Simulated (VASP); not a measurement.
**VN: workfunction calculation (part 2 of 2)**

VN (slab, 8 atoms in the cell); Kohn-Sham DFT of a periodic cell, PBE, VASP PAW PBE potentials, recommended, no spin polarisation (VASP 6.6.1); cutoff 230 eV, 14×14×1 k-mesh, methfessel-paxton of 0.1 eV. 

Geometry of the input (Å; fractional positions):
```
2.7613  0.0000  0.0000
0.0000  2.7613  0.0000
0.0000  0.0000  19.8576
V  0.0000  0.0000  0.3454
V  0.5000  0.5000  0.4365
V  0.0000  0.0000  0.5635
V  0.5000  0.5000  0.6546
N  0.5000  0.5000  0.3294
N  1.0000  0.0000  0.4471
N  0.5000  0.5000  0.5529
N  0.0000  0.0000  0.6706
```

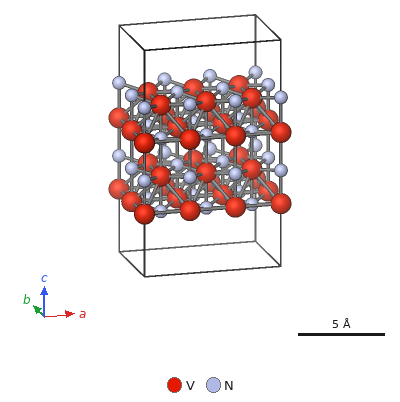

*The structure (ball-and-stick view of the 3 × 2 repeat of the cell, with the vacuum cut short, seen slightly off an axis).*

**Parts of OUTCAR, continued**
```
 E-fermi :   3.3591     XC(G=0):  -7.0464

 val. band max:        3.3461519202   @ k =   0.2143   0.1429   0.0000
 cond. band min:       3.3630311970   @ k =   0.2857   0.0000   0.0000
 fundamental gap:      0.0168792768
 Fermi energy:         3.3591042975

 k-point     1 :       0.0000    0.0000    0.0000
  band No.  band energies     occupation
      1     -61.8952      2.00000
      2     -61.8885      2.00000
      3     -61.7605      2.00000
      4     -61.7535      2.00000
      5     -35.7887      2.00000
      6     -35.7201      2.00000
      7     -35.6459      2.00000
      8     -35.6459      2.00000
      9     -35.6280      2.00000
     10     -35.6280      2.00000
     11     -35.4249      2.00000
     12     -35.4249      2.00000
     13     -35.4135      2.00000
     14     -35.4135      2.00000
     15     -35.3640      2.00000
     16     -35.2899      2.00000
     17     -14.9214      2.00000
     18     -14.1400      2.00000
     19     -13.5763      2.00000
     20     -13.4907      2.00000
     21      -4.0661      2.00000
     22      -2.1790      2.00000
     23      -2.0089      2.00000
     24      -0.8846      2.00000
     25      -0.6177      2.00000
     26      -0.3936      2.00000
     27      -0.0006      2.00000
     28      -0.0006      2.00000
     29       0.7764      2.00000
     30       0.7764      2.00000
     31       1.0361      2.00000
     32       1.0361      2.00000
     33       1.0684      2.00000
     34       1.0684      2.00000
     35       1.1532      2.00000
     36       1.4018      2.00000
     37       2.4773      2.00000
     38       2.4773      2.00000
     39       2.9599      2.00000
     40       2.9599      2.00000
     41       2.9795      2.00000
     42       3.2990      1.84071
     43       3.3696      0.82405

 k-point     2 :       0.0714    0.0000    0.0000
  band No.  band energies     occupation
      1     -61.8902      2.00000
      2     -61.8846      2.00000
      3     -61.7592      2.00000
      4     -61.7527      2.00000
      5     -35.7909      2.00000
      6     -35.7330      2.00000
      7     -35.6640      2.00000
      8     -35.6586      2.00000
      9     -35.6377      2.00000
     10     -35.6206      2.00000
     11     -35.4381      2.00000
     12     -35.4340      2.00000
     13     -35.4224      2.00000
     14     -35.4052      2.00000
     15     -35.3536      2.00000
     16     -35.2855      2.00000
     17     -14.8387      2.00000
     18     -14.0627      2.00000
     19     -13.5065      2.00000
     20     -13.4275      2.00000
     21      -4.0559      2.00000
     22      -2.2522      2.00000
     23      -2.0335      2.00000
     24      -1.0978      2.00000
     25      -0.9137      2.00000
     26      -0.6914      2.00000
     27      -0.2861      2.00000
     28      -0.1125      2.00000
     29       0.2818      2.00000
     30       0.3998      2.00000
     31       0.6754      2.00000
     32       0.7020      2.00000
     33       0.9363      2.00000
     34       1.2437      2.00000
     35       1.6615      2.00000
     36       1.8358      2.00000
     37       2.4692      2.00000
     38       2.4907      2.00000
     39       2.9078      2.00000
     40       2.9211      2.00000
     41       3.0880      2.00086
     42       3.6722     -0.00009
     43       3.8006     -0.00000

 k-point     3 :       0.1429    0.0000    0.0000
  band No.  band energies     occupation
      1     -61.8756      2.00000
      2     -61.8724      2.00000
      3     -61.7551      2.00000
      4     -61.7508      2.00000
      5     -35.7880      2.00000
      6     -35.7678      2.00000
      7     -35.7298      2.00000
      8     -35.7131      2.00000
      9     -35.6183      2.00000
     10     -35.5995      2.00000
     11     -35.4827      2.00000
     12     -35.4721      2.00000
     13     -35.4170      2.00000
     14     -35.3986      2.00000
     15     -35.3267      2.00000
     16     -35.2686      2.00000
     17     -14.6022      2.00000
     18     -13.8387      2.00000
     19     -13.3067      2.00000
     20     -13.2407      2.00000
     21      -4.0051      2.00000
     22      -2.5760      2.00000
     23      -2.0993      2.00000
     24      -1.6809      2.00000
     25      -1.3684      2.00000
     26      -1.2228      2.00000
     27      -0.8930      2.00000
     28      -0.6505      2.00000
     29      -0.5562      2.00000
     30      -0.3985      2.00000
     31      -0.0301      2.00000
     32      -0.0216      2.00000
     33       1.4544      2.00000
     34       1.6759      2.00000
     35       2.2792      2.00000
     36       2.4045      2.00000
     37       2.5451      2.00000
     38       2.5782      2.00000
     39       2.9165      2.00000
     40       2.9932      2.00000
     41       3.2478      2.06650
     42       4.2180     -0.00000
     43       4.4987     -0.00000

 k-point     4 :       0.2143    0.0000    0.0000
  band No.  band energies     occupation
      1     -61.8576      2.00000
      2     -61.8536      2.00000
      3     -61.7513      2.00000
      4     -61.7457      2.00000
      5     -35.8328      2.00000
      6     -35.8263      2.00000
      7     -35.8012      2.00000
      8     -35.7695      2.00000
      9     -35.5890      2.00000
     10     -35.5683      2.00000
     11     -35.5256      2.00000
     12     -35.4883      2.00000
     13     -35.4080      2.00000
     14     -35.4050      2.00000
     15     -35.3156      2.00000
     16     -35.2733      2.00000
     17     -14.2346      2.00000
     18     -13.4996      2.00000
     19     -13.0020      2.00000
     20     -12.9606      2.00000
     21      -3.9795      2.00000
     22      -3.2655      2.00000
     23      -2.4646      2.00000
     24      -2.2445      2.00000
     25      -2.0835      2.00000
     26      -1.5665      2.00000
     27      -1.5639      2.00000
     28      -1.2819      2.00000
     29      -1.2147      2.00000
     30      -1.1572      2.00000
     31      -0.7883      2.00000
     32      -0.7627      2.00000
     33       2.0985      2.00000
     34       2.2523      2.00000
     35       2.7207      2.00000
     36       2.7596      2.00000
     37       2.9334      2.00000
     38       2.9544      2.00000
     39       3.0378      2.00005
     40       3.1486      2.01123
     41       3.5223     -0.04314
     42       4.5572     -0.00000
     43       5.0859     -0.00000

 k-point     5 :       0.2857    0.0000    0.0000
  band No.  band energies     occupation
      1     -61.8327      2.00000
      2     -61.8293      2.00000
      3     -61.7513      2.00000
      4     -61.7487      2.00000
      5     -35.9379      2.00000
      6     -35.9228      2.00000
      7     -35.8585      2.00000
      8     -35.8492      2.00000
      9     -35.5640      2.00000
     10     -35.5441      2.00000
     11     -35.5313      2.00000
     12     -35.4694      2.00000
     13     -35.4071      2.00000
     14     -35.4054      2.00000
     15     -35.3171      2.00000
     16     -35.2902      2.00000
     17     -13.7765      2.00000
     18     -13.0998      2.00000
     19     -12.6336      2.00000
     20     -12.6307      2.00000
     21      -4.0713      2.00000
     22      -4.0442      2.00000
     23      -3.2191      2.00000
     24      -3.0234      2.00000
     25      -2.6455      2.00000
     26      -2.1485      2.00000
     27      -1.8972      2.00000
     28      -1.7449      2.00000
     29      -1.6266      2.00000
     30      -1.5889      2.00000
     31      -1.4243      2.00000
     32      -1.4037      2.00000
     33       2.6996      2.00000
     34       2.9197      2.00000
     35       2.9662      2.00000
     36       3.1861      2.03451
     37       3.2703      2.01843
     38       3.3630      0.93359
     39       3.4186      0.16413
     40       3.6332     -0.00074
     41       3.9929     -0.00000
     42       4.6230     -0.00000
     43       5.3829      0.00000

 [... the levels of 18 k-points are left out ...]

 k-point    24 :       0.3571    0.2143    0.0000
  band No.  band energies     occupation
      1     -61.7878      2.00000
      2     -61.7855      2.00000
      3     -61.7434      2.00000
      4     -61.7385      2.00000
      5     -35.9646      2.00000
      6     -35.9643      2.00000
      7     -35.9239      2.00000
      8     -35.9178      2.00000
      9     -35.6912      2.00000
     10     -35.6776      2.00000
     11     -35.5667      2.00000
     12     -35.5518      2.00000
     13     -35.4935      2.00000
     14     -35.4574      2.00000
     15     -35.3312      2.00000
     16     -35.3294      2.00000
     17     -13.2650      2.00000
     18     -12.8633      2.00000
     19     -12.3816      2.00000
     20     -12.3461      2.00000
     21      -4.3686      2.00000
     22      -4.0509      2.00000
     23      -3.5007      2.00000
     24      -3.2675      2.00000
     25      -2.7015      2.00000
     26      -2.6291      2.00000
     27      -2.1947      2.00000
     28      -2.0851      2.00000
     29      -1.8652      2.00000
     30      -1.6686      2.00000
     31      -1.1777      2.00000
     32      -1.1331      2.00000
     33       1.2376      2.00000
     34       1.8559      2.00000
     35       3.5532     -0.01925
     36       3.5956     -0.00414
     37       3.9110     -0.00000
     38       4.4096     -0.00000
     39       4.5087     -0.00000
     40       4.5333     -0.00000
     41       4.6870     -0.00000
     42       4.6876     -0.00000
     43       5.2591     -0.00000

 [... further k-points ...]

------------------------ aborting loop because EDIFF is reached ----------------------------------------

  FORCE on cell =-STRESS in cart. coord.  units (eV):
  Direction    XX          YY          ZZ          XY          YZ          ZX
  --------------------------------------------------------------------------------------
  -------------------------------------------------------------------------------------
  Total      -31.9966337    -31.9966337    -45.4246965      0.0000000      0.0000000     -0.0000000
  in kB     -338.5772644   -338.5772644   -480.6683612      0.0000000      0.0000000     -0.0000000
  external PRESSURE =    -385.9409633 kB  Pullay stress =       0.0000000 kB

 VOLUME and BASIS-vectors are now :
 -----------------------------------------------------------------------------
  energy-cutoff  :      230.00
  volume of cell :      151.41
      direct lattice vectors                 reciprocal lattice vectors
     2.761308580  0.000000000  0.000000000     0.362147138  0.000000000  0.000000000
     0.000000000  2.761308580  0.000000000     0.000000000  0.362147138  0.000000000
     0.000000000  0.000000000 19.857620000     0.000000000  0.000000000  0.050358502

 POSITION                                       TOTAL-FORCE (eV/Angst)
 -----------------------------------------------------------------------------------
      0.00000      0.00000      6.85887         0.000000     -0.000000     -0.009709
      1.38065      1.38065      8.66866         0.000000     -0.000000      0.004047
      0.00000      0.00000     11.18896         0.000000      0.000000     -0.004047
      1.38065      1.38065     12.99875         0.000000     -0.000000      0.009709
      1.38065      1.38065      6.54122        -0.000000     -0.000000      0.007437
      0.00000      0.00000      8.87825         0.000000     -0.000000      0.000109
      1.38065      1.38065     10.97937         0.000000      0.000000     -0.000109
      0.00000      0.00000     13.31640         0.000000      0.000000     -0.007437
 -----------------------------------------------------------------------------------
    total drift:                                0.000000      0.000000      0.000000

  FREE ENERGIE OF THE ION-ELECTRON SYSTEM (eV)
  ---------------------------------------------------
  free  energy   TOTEN  =       -76.1004052026 eV

  energy  without entropy=      -76.1033993218  energy(sigma->0) =      -76.10140324

 vacuum level on the upper side and lower side of the slab         7.184         7.184
```

**CONTCAR**
```
VN
   1.00000000000000
     2.7613085800000001    0.0000000000000000    0.0000000000000000
     0.0000000000000000    2.7613085800000001    0.0000000000000000
     0.0000000000000000    0.0000000000000000   19.8576200000000007
  V               N
     4     4
Direct
     0.0000000000000000    0.0000000000000000    0.3454022106660304
     0.5000000000000000    0.5000000000000000    0.4365406737481266
     0.0000000000000000    0.0000000000000000    0.5634593262518734
     0.5000000000000000    0.5000000000000000    0.6545977893339696
     0.5000000000000000    0.5000000000000000    0.3294060641812067
     0.0000000000000000    0.0000000000000000    0.4470953830735596
     0.5000000000000000    0.5000000000000000    0.5529046169264404
     0.0000000000000000    0.0000000000000000    0.6705939358187933

  0.00000000E+00  0.00000000E+00  0.00000000E+00
  0.00000000E+00  0.00000000E+00  0.00000000E+00
  0.00000000E+00  0.00000000E+00  0.00000000E+00
  0.00000000E+00  0.00000000E+00  0.00000000E+00
  0.00000000E+00  0.00000000E+00  0.00000000E+00
  0.00000000E+00  0.00000000E+00  0.00000000E+00
  0.00000000E+00  0.00000000E+00  0.00000000E+00
  0.00000000E+00  0.00000000E+00  0.00000000E+00
```

**Summary**

| quantity | value |
| --- | --- |
| outcome | converged |
| electrons treated | 72 |
| free energy | −76.1004 eV |
| Fermi energy of the self-consistent step | 3.359 eV |
| gap on the k-point mesh | none (metallic) |
| largest force (length of the vector) | 0.010 eV/Å |
| hardware | 2 threads of Intel Xeon (Sapphire Rapids), 256 GiB of memory available, shared host |
| wall time | 49 s (CPU time 97 s) |
| peak memory | 0.16 GiB |

**Notes**

The run has no spin polarisation, so a magnetic state may lie lower.

A second look at the settings:

A setting needs another look in the VASP run above. ENCUT = 230 eV lies below the default cutoff (ENMAX) of the N potential. An incomplete basis shows most in the stress, where it acts as a false pressure (Pulay stress), and so also in a relaxed cell. The usual choice for stresses is about 1.3 times the largest ENMAX.

So the calculation was run again with this line in the INCAR, all else as before:

```
ENCUT = 520
```

|  | first run | second run |
| --- | --- | --- |
| pressure (GPa) | -38.59 | 7.90 |
| largest force on an atom (eV/Å) | 0.010 | 0.094 |

With the change the pressure rises by 46.49 GPa and the largest force rises by 0.084 eV/Å. As far as this setting goes, the second run's values are the better ones. The other settings and the input cell are as before, and weren't tested.

Both runs used VASP 6.6.1, the later one in a build with local bug fixes that don't change this comparison. The second took 5.4 min on one core of an Intel Xeon 6975P-C, on a shared host.

The calculation was launched with:

```sh
cat potpaw_PBE.64/V_sv/POTCAR potpaw_PBE.64/N/POTCAR > POTCAR
mpirun -np 2 vasp_std > vasp.out
```
